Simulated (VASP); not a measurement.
# Workfunction calculation, with input and output: CdSe (part 2 of 2)

The same run, continued: CdSe (slab, 16 atoms in the cell); Kohn-Sham DFT of a periodic cell, PBEsol, VASP PAW PBE potentials, recommended, no spin polarisation (VASP 6.6.1); cutoff 520 eV, 6×4×1 k-mesh, Gaussian smearing of 0.05 eV. The structure derives from an entry of the Crystallography Open Database.

Geometry of the input (Å; fractional positions):
```
4.3000  0.0000  0.0000
0.0000  7.0200  0.0000
0.0000  0.0000  17.4130
Cd 0.0000  0.0000  0.1436
Cd 0.5000  0.5000  0.2149
Cd 0.5000  0.0000  0.3574
Cd 1.0000  0.5000  0.4287
Cd 0.0000  0.0000  0.5713
Cd 0.5000  0.5000  0.6426
Cd 0.5000  0.0000  0.7851
Cd 1.0000  0.5000  0.8564
Se 0.0000  0.3850  0.1436
Se 0.5000  0.8850  0.2149
Se 0.5000  0.3850  0.3574
Se 1.0000  0.8850  0.4287
Se 0.0000  0.3850  0.5713
Se 0.5000  0.8850  0.6426
Se 0.5000  0.3850  0.7851
Se 1.0000  0.8850  0.8564
```

Parts of OUTCAR, continued
```
     57      -2.3958      2.00000
     58      -2.2917      2.00000
     59      -2.1653      2.00000
     60      -1.7973      2.00000
     61      -1.7168      2.00000
     62      -1.7096      2.00000
     63      -1.2963      2.00000
     64      -1.2746      2.00000
     65      -1.1734      2.00000
     66      -0.8356      2.00000
     67      -0.7891      2.00000
     68      -0.5531      2.00000
     69      -0.4348      2.00000
     70      -0.4307      2.00000
     71      -0.1884      2.00000
     72      -0.1467      2.00000
     73       1.2587      0.00000
     74       1.5677      0.00000
     75       2.4656      0.00000
     76       3.1376      0.00000
     77       3.3599      0.00000
     78       3.7500      0.00000
     79       4.0263      0.00000
     80       4.1259      0.00000
     81       4.5168      0.00000
     82       4.5464      0.00000
     83       4.6935      0.00000
     84       5.1212      0.00000

 k-point     3 :       0.3333    0.0000    0.0000
  band No.  band energies     occupation
      1     -12.5911      2.00000
      2     -12.5825      2.00000
      3     -12.4213      2.00000
      4     -12.2830      2.00000
      5     -12.1777      2.00000
      6     -12.1536      2.00000
      7     -11.4631      2.00000
      8     -11.4611      2.00000
      9      -8.1408      2.00000
     10      -8.1406      2.00000
     11      -8.0738      2.00000
     12      -8.0722      2.00000
     13      -8.0252      2.00000
     14      -8.0242      2.00000
     15      -8.0037      2.00000
     16      -8.0035      2.00000
     17      -7.9733      2.00000
     18      -7.9716      2.00000
     19      -7.9270      2.00000
     20      -7.8861      2.00000
     21      -7.8847      2.00000
     22      -7.8604      2.00000
     23      -7.8193      2.00000
     24      -7.8176      2.00000
     25      -7.7609      2.00000
     26      -7.7579      2.00000
     27      -7.7503      2.00000
     28      -7.7420      2.00000
     29      -7.7138      2.00000
     30      -7.7012      2.00000
     31      -7.6601      2.00000
     32      -7.6233      2.00000
     33      -7.6073      2.00000
     34      -7.6024      2.00000
     35      -7.5715      2.00000
     36      -7.5399      2.00000
     37      -7.5158      2.00000
     38      -7.4500      2.00000
     39      -7.3770      2.00000
     40      -7.3441      2.00000
     41      -7.3392      2.00000
     42      -7.3065      2.00000
     43      -7.3050      2.00000
     44      -7.2135      2.00000
     45      -7.1210      2.00000
     46      -7.0988      2.00000
     47      -7.0726      2.00000
     48      -7.0658      2.00000
     49      -4.1415      2.00000
     50      -4.0914      2.00000
     51      -3.9590      2.00000
     52      -3.8656      2.00000
     53      -3.8047      2.00000
     54      -3.5163      2.00000
     55      -3.1685      2.00000
     56      -3.0120      2.00000
     57      -2.8502      2.00000
     58      -2.6980      2.00000
     59      -2.4954      2.00000
     60      -2.4523      2.00000
     61      -2.1747      2.00000
     62      -1.9873      2.00000
     63      -1.8761      2.00000
     64      -1.6379      2.00000
     65      -1.5326      2.00000
     66      -1.2563      2.00000
     67      -1.0564      2.00000
     68      -0.9995      2.00000
     69      -0.8393      2.00000
     70      -0.7920      2.00000
     71      -0.3866      2.00000
     72      -0.3367      2.00000
     73       1.7917      0.00000
     74       1.8824      0.00000
     75       2.9581      0.00000
     76       3.3996      0.00000
     77       3.6841      0.00000
     78       3.7442      0.00000
     79       4.3341      0.00000
     80       4.3392      0.00000
     81       4.5365      0.00000
     82       4.5981      0.00000
     83       4.8720      0.00000
     84       4.9417      0.00000

 k-point     4 :       0.5000    0.0000    0.0000
  band No.  band energies     occupation
      1     -12.5421      2.00000
      2     -12.5418      2.00000
      3     -12.3697      2.00000
      4     -12.2499      2.00000
      5     -12.1517      2.00000
      6     -12.1508      2.00000
      7     -11.4341      2.00000
      8     -11.4322      2.00000
      9      -8.0799      2.00000
     10      -8.0792      2.00000
     11      -8.0544      2.00000
     12      -8.0528      2.00000
     13      -8.0390      2.00000
     14      -8.0370      2.00000
     15      -8.0123      2.00000
     16      -8.0103      2.00000
     17      -7.9540      2.00000
     18      -7.9531      2.00000
     19      -7.9011      2.00000
     20      -7.8853      2.00000
     21      -7.8609      2.00000
     22      -7.8361      2.00000
     23      -7.7964      2.00000
     24      -7.7812      2.00000
     25      -7.7590      2.00000
     26      -7.7506      2.00000
     27      -7.7210      2.00000
     28      -7.7069      2.00000
     29      -7.7046      2.00000
     30      -7.6781      2.00000
     31      -7.6246      2.00000
     32      -7.6230      2.00000
     33      -7.5761      2.00000
     34      -7.5742      2.00000
     35      -7.5626      2.00000
     36      -7.5527      2.00000
     37      -7.4199      2.00000
     38      -7.3638      2.00000
     39      -7.3634      2.00000
     40      -7.3541      2.00000
     41      -7.3514      2.00000
     42      -7.2606      2.00000
     43      -7.2599      2.00000
     44      -7.2135      2.00000
     45      -7.1393      2.00000
     46      -7.0836      2.00000
     47      -7.0802      2.00000
     48      -7.0690      2.00000
     49      -4.2418      2.00000
     50      -4.2275      2.00000
     51      -4.1375      2.00000
     52      -4.0209      2.00000
     53      -3.9637      2.00000
     54      -3.6654      2.00000
     55      -3.5408      2.00000
     56      -3.4380      2.00000
     57      -2.7082      2.00000
     58      -2.6144      2.00000
     59      -2.5851      2.00000
     60      -2.5175      2.00000
     61      -2.4400      2.00000
     62      -2.1647      2.00000
     63      -1.7914      2.00000
     64      -1.6983      2.00000
     65      -1.3574      2.00000
     66      -1.3367      2.00000
     67      -1.3106      2.00000
     68      -1.2946      2.00000
     69      -1.2705      2.00000
     70      -1.0086      2.00000
     71      -0.5292      2.00000
     72      -0.4116      2.00000
     73       1.8436      0.00000
     74       1.9615      0.00000
     75       3.3095      0.00000
     76       3.3313      0.00000
     77       3.5870      0.00000
     78       3.8200      0.00000
     79       3.9021      0.00000
     80       4.3815      0.00000
     81       4.5941      0.00000
     82       4.6010      0.00000
     83       4.7158      0.00000
     84       5.0968      0.00000

 k-point     5 :       0.0000    0.2500    0.0000
  band No.  band energies     occupation
      1     -12.7096      2.00000
      2     -12.6864      2.00000
      3     -12.5205      2.00000
      4     -12.3783      2.00000
      5     -12.2830      2.00000
      6     -12.2077      2.00000
      7     -11.5507      2.00000
      8     -11.5495      2.00000
      9      -8.2602      2.00000
     10      -8.2600      2.00000
     11      -8.1761      2.00000
     12      -8.1758      2.00000
     13      -8.0303      2.00000
     14      -8.0296      2.00000
     15      -8.0066      2.00000
     16      -7.9944      2.00000
     17      -7.9937      2.00000
     18      -7.9855      2.00000
     19      -7.9603      2.00000
     20      -7.9595      2.00000
     21      -7.9366      2.00000
     22      -7.9323      2.00000
     23      -7.8697      2.00000
     24      -7.8651      2.00000
     25      -7.8568      2.00000
     26      -7.8267      2.00000
     27      -7.7869      2.00000
     28      -7.7747      2.00000
     29      -7.7225      2.00000
     30      -7.7023      2.00000
     31      -7.6978      2.00000
     32      -7.6933      2.00000
     33      -7.6154      2.00000
     34      -7.6154      2.00000
     35      -7.5583      2.00000
     36      -7.5494      2.00000
     37      -7.5349      2.00000
     38      -7.5271      2.00000
     39      -7.5260      2.00000
     40      -7.4394      2.00000
     41      -7.3586      2.00000
     42      -7.3538      2.00000
     43      -7.2880      2.00000
     44      -7.2874      2.00000
     45      -7.2873      2.00000
     46      -7.2862      2.00000
     47      -7.2301      2.00000
     48      -7.1546      2.00000
     49      -4.2816      2.00000
     50      -3.8650      2.00000
     51      -3.8427      2.00000
     52      -3.6842      2.00000
     53      -3.6640      2.00000
     54      -2.9276      2.00000
     55      -2.3019      2.00000
     56      -2.2539      2.00000
     57      -1.9707      2.00000
     58      -1.7407      2.00000
     59      -1.7236      2.00000
     60      -1.5099      2.00000
     61      -1.3251      2.00000
     62      -1.1844      2.00000
     63      -0.9825      2.00000
     64      -0.9357      2.00000
     65      -0.8468      2.00000
     66      -0.7289      2.00000
     67      -0.5740      2.00000
     68      -0.5683      2.00000
     69      -0.2572      2.00000
     70      -0.2043      2.00000
     71      -0.1692      2.00000
     72      -0.0708      2.00000
     73       1.2267      0.00000
     74       1.4948      0.00000
     75       2.3824      0.00000
     76       2.6006      0.00000
     77       2.6629      0.00000
     78       3.0797      0.00000
     79       3.2910      0.00000
     80       3.3160      0.00000
     81       3.8561      0.00000
     82       3.9286      0.00000
     83       5.0108      0.00000
     84       5.0363      0.00000

 [... the levels of 6 k-points are left out ...]

 k-point    12 :       0.5000    0.5000    0.0000
  band No.  band energies     occupation
      1     -12.5269      2.00000
      2     -12.5269      2.00000
      3     -12.3029      2.00000
      4     -12.3029      2.00000
      5     -12.1528      2.00000
      6     -12.1528      2.00000
      7     -11.4224      2.00000
      8     -11.4224      2.00000
      9      -8.0816      2.00000
     10      -8.0816      2.00000
     11      -8.0573      2.00000
     12      -8.0573      2.00000
     13      -8.0367      2.00000
     14      -8.0367      2.00000
     15      -8.0253      2.00000
     16      -8.0253      2.00000
     17      -7.9582      2.00000
     18      -7.9582      2.00000
     19      -7.8847      2.00000
     20      -7.8847      2.00000
     21      -7.8606      2.00000
     22      -7.8606      2.00000
     23      -7.8302      2.00000
     24      -7.8302      2.00000
     25      -7.7282      2.00000
     26      -7.7282      2.00000
     27      -7.7028      2.00000
     28      -7.7028      2.00000
     29      -7.7007      2.00000
     30      -7.7007      2.00000
     31      -7.6618      2.00000
     32      -7.6618      2.00000
     33      -7.5645      2.00000
     34      -7.5645      2.00000
     35      -7.5602      2.00000
     36      -7.5602      2.00000
     37      -7.3717      2.00000
     38      -7.3717      2.00000
     39      -7.3500      2.00000
     40      -7.3500      2.00000
     41      -7.3193      2.00000
     42      -7.3193      2.00000
     43      -7.2747      2.00000
     44      -7.2747      2.00000
     45      -7.1618      2.00000
     46      -7.1618      2.00000
     47      -7.0777      2.00000
     48      -7.0777      2.00000
     49      -4.3287      2.00000
     50      -4.3287      2.00000
     51      -4.2939      2.00000
     52      -4.2939      2.00000
     53      -4.1273      2.00000
     54      -4.1273      2.00000
     55      -3.9069      2.00000
     56      -3.9069      2.00000
     57      -2.1412      2.00000
     58      -2.1412      2.00000
     59      -1.9308      2.00000
     60      -1.9308      2.00000
     61      -1.5712      2.00000
     62      -1.5712      2.00000
     63      -1.3713      2.00000
     64      -1.3713      2.00000
     65      -1.3067      2.00000
     66      -1.3067      2.00000
     67      -1.2378      2.00000
     68      -1.2378      2.00000
     69      -1.1293      2.00000
     70      -1.1293      2.00000
     71      -0.4783      2.00000
     72      -0.4783      2.00000
     73       1.9868      0.00000
     74       1.9868      0.00000
     75       2.9946      0.00000
     76       2.9946      0.00000
     77       3.2895      0.00000
     78       3.2895      0.00000
     79       3.4938      0.00000
     80       3.4938      0.00000
     81       4.0774      0.00000
     82       4.0774      0.00000
     83       4.7373      0.00000
     84       4.7373      0.00000
 [bands above 84 left out]

------------------------ aborting loop because EDIFF is reached ----------------------------------------

  FORCE on cell =-STRESS in cart. coord.  units (eV):
  Direction    XX          YY          ZZ          XY          YZ          ZX
  --------------------------------------------------------------------------------------
  -------------------------------------------------------------------------------------
  Total        1.4955124     -5.9558533      2.0466410      0.0000000      0.0000000      0.0000000
  in kB        4.5584865    -18.1540966      6.2383870      0.0000000      0.0000000      0.0000000
  external PRESSURE =      -2.4524077 kB  Pullay stress =       0.0000000 kB

 VOLUME and BASIS-vectors are now :
 -----------------------------------------------------------------------------
  energy-cutoff  :      520.00
  volume of cell :      525.63
      direct lattice vectors                 reciprocal lattice vectors
     4.300000000  0.000000000  0.000000000     0.232558140  0.000000000  0.000000000
     0.000000000  7.020000000  0.000000000     0.000000000  0.142450142  0.000000000
     0.000000000  0.000000000 17.413030787     0.000000000  0.000000000  0.057428257

 POSITION                                       TOTAL-FORCE (eV/Angst)
 -----------------------------------------------------------------------------------
      0.00000      0.00000      2.50000         0.000000      1.019117      0.677183
      2.15000      3.51000      3.74130         0.000000     -0.183169     -0.213970
      2.15000      0.00000      6.22391         0.000000      0.445912      0.189690
      0.00000      3.51000      7.46521         0.000000      0.213150     -0.092719
      0.00000      0.00000      9.94782         0.000000      0.213150      0.092719
      2.15000      3.51000     11.18912         0.000000      0.445912     -0.189690
      2.15000      0.00000     13.67173         0.000000     -0.183169      0.213970
      0.00000      3.51000     14.91303         0.000000      1.019117     -0.677183
      0.00000      2.70270      2.50000         0.000000     -0.411844     -0.485193
      2.15000      6.21270      3.74130         0.000000     -0.532276     -0.601986
      2.15000      2.70270      6.22391         0.000000     -0.266055      0.221706
      0.00000      6.21270      7.46521         0.000000     -0.284835     -0.154739
      0.00000      2.70270      9.94782         0.000000     -0.284835      0.154739
      2.15000      6.21270     11.18912         0.000000     -0.266055     -0.221706
      2.15000      2.70270     13.67173         0.000000     -0.532276      0.601986
      0.00000      6.21270     14.91303         0.000000     -0.411844      0.485193
 -----------------------------------------------------------------------------------
    total drift:                               -0.000001      0.001568     -0.000026

  FREE ENERGIE OF THE ION-ELECTRON SYSTEM (eV)
  ---------------------------------------------------
  free  energy   TOTEN  =       -47.2274978639 eV

  energy  without entropy=      -47.2274978628  energy(sigma->0) =      -47.22749786
```

CONTCAR
```
CdSe
   1.00000000000000
     4.2999999999999998    0.0000000000000000    0.0000000000000000
     0.0000000000000000    7.0199999999999996    0.0000000000000000
     0.0000000000000000    0.0000000000000000   17.4130307866000003
  Cd              Se
     8     8
Direct
     0.0000000001000018    0.0000000000000000    0.1435706414999984
     0.5000000000000000    0.5000000000000000    0.2148565131999973
     0.5000000001000018    0.0000000000000000    0.3574282565000004
     0.0000000000000000    0.5000000000000000    0.4287141283000011
     0.0000000001000018    0.0000000000000000    0.5712858716999989
     0.5000000000000000    0.5000000000000000    0.6425717434999996
     0.5000000001000018    0.0000000000000000    0.7851434868000027
     0.0000000000000000    0.5000000000000000    0.8564293585000016
     0.0000000001000018    0.3849999999999980    0.1435706414999984
     0.5000000000000000    0.8849999999999980    0.2148565131999973
     0.5000000001000018    0.3849999999999980    0.3574282565000004
     0.0000000000000000    0.8849999999999980    0.4287141283000011
     0.0000000001000018    0.3849999999999980    0.5712858716999989
     0.5000000000000000    0.8849999999999980    0.6425717434999996
     0.5000000001000018    0.3849999999999980    0.7851434868000027
     0.0000000000000000    0.8849999999999980    0.8564293585000016

  0.00000000E+00  0.00000000E+00  0.00000000E+00
  0.00000000E+00  0.00000000E+00  0.00000000E+00
  0.00000000E+00  0.00000000E+00  0.00000000E+00
  0.00000000E+00  0.00000000E+00  0.00000000E+00
  0.00000000E+00  0.00000000E+00  0.00000000E+00
  0.00000000E+00  0.00000000E+00  0.00000000E+00
  0.00000000E+00  0.00000000E+00  0.00000000E+00
  0.00000000E+00  0.00000000E+00  0.00000000E+00
  0.00000000E+00  0.00000000E+00  0.00000000E+00
  0.00000000E+00  0.00000000E+00  0.00000000E+00
  0.00000000E+00  0.00000000E+00  0.00000000E+00
  0.00000000E+00  0.00000000E+00  0.00000000E+00
  0.00000000E+00  0.00000000E+00  0.00000000E+00
  0.00000000E+00  0.00000000E+00  0.00000000E+00
  0.00000000E+00  0.00000000E+00  0.00000000E+00
  0.00000000E+00  0.00000000E+00  0.00000000E+00
```

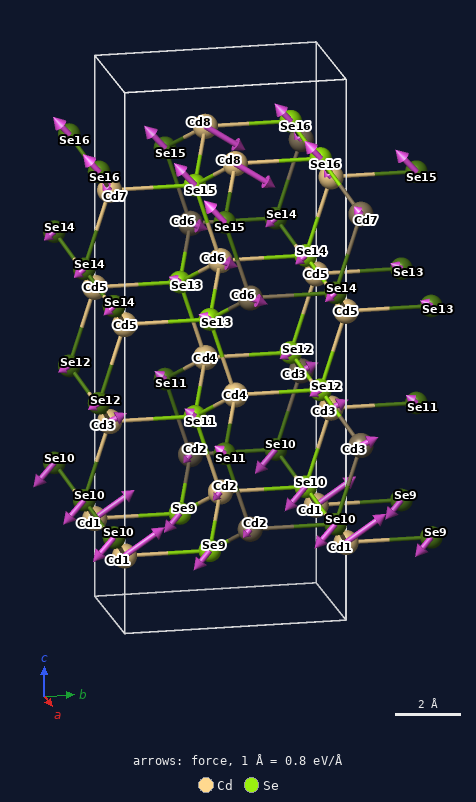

*Forces on the atoms as pink arrows (ball-and-stick view of the cell of the calculation, seen slightly off an axis; neighbours outside the cell are drawn fainter; atoms are numbered from 1 in the order of the input).*

The largest act on Cd1, Cd8 (1.22 eV/Å); Se10, Se15 (0.80 eV/Å); Se9, Se16 (0.64 eV/Å); Cd3, Cd6 (0.48 eV/Å). The geometry is not a stationary point of this energy.

Key numbers

- outcome: converged
- electrons treated: 144
- free energy: −47.2275 eV
- gap on the k-point mesh: 0.38 eV
- largest force (length of the vector): 1.224 eV/Å
- wall time: 3.4 min (CPU time 26 min)
- peak memory: 0.74 GiB

Hardware: 8 MPI ranks of Intel Xeon Platinum 8488C (Sapphire Rapids). The host was shared with other jobs.

A second look at the settings:

There is a warning in the output of the VASP run above:

```
The minimum charge density times volume of the cell along the axis
of the dipole correction is larger 1E-1, which could mean that your
workfunction is not accurate as there is no field free region in
your cell. Please consider either increasing the size of your cell
along the dipole correction (vacuum dimension) or perhaps
increasing the precision of your calculation.
```

The vacuum is too thin. The density hasn't died away where the dipole correction puts its step in the potential, so the correction isn't reliable.

The run was repeated with 8 Å more vacuum around the slab, and nothing else changed.

The warning no longer appears.

|  | first run | second run |
| --- | --- | --- |
| gap on the k mesh (eV) | 0.38 | 0.48 |
| energy per atom, σ → 0 (eV) | -2.9517 | -2.9458 |
| largest force on an atom (eV/Å) | 1.224 | 1.312 |

With the change the largest force rises by 0.088 eV/Å and the energy per atom rises by 0.0059 eV. As far as this setting goes, the second run's values are the better ones. The other settings are as before, and weren't tested. A separate warning, that VASP found no points to average the vacuum level over, does appear in the second run's output, so the level should be checked against the potential.

Both runs used VASP 6.6.1, the later one in a build with local bug fixes that don't change this comparison. The second took 33 min on one core of an Intel Xeon Platinum 8375C, on a shared host.

The calculation was started with:

```sh
cat potpaw_PBE.64/Cd/POTCAR potpaw_PBE.64/Se/POTCAR > POTCAR
mpirun -np 8 vasp_std > vasp.out
```
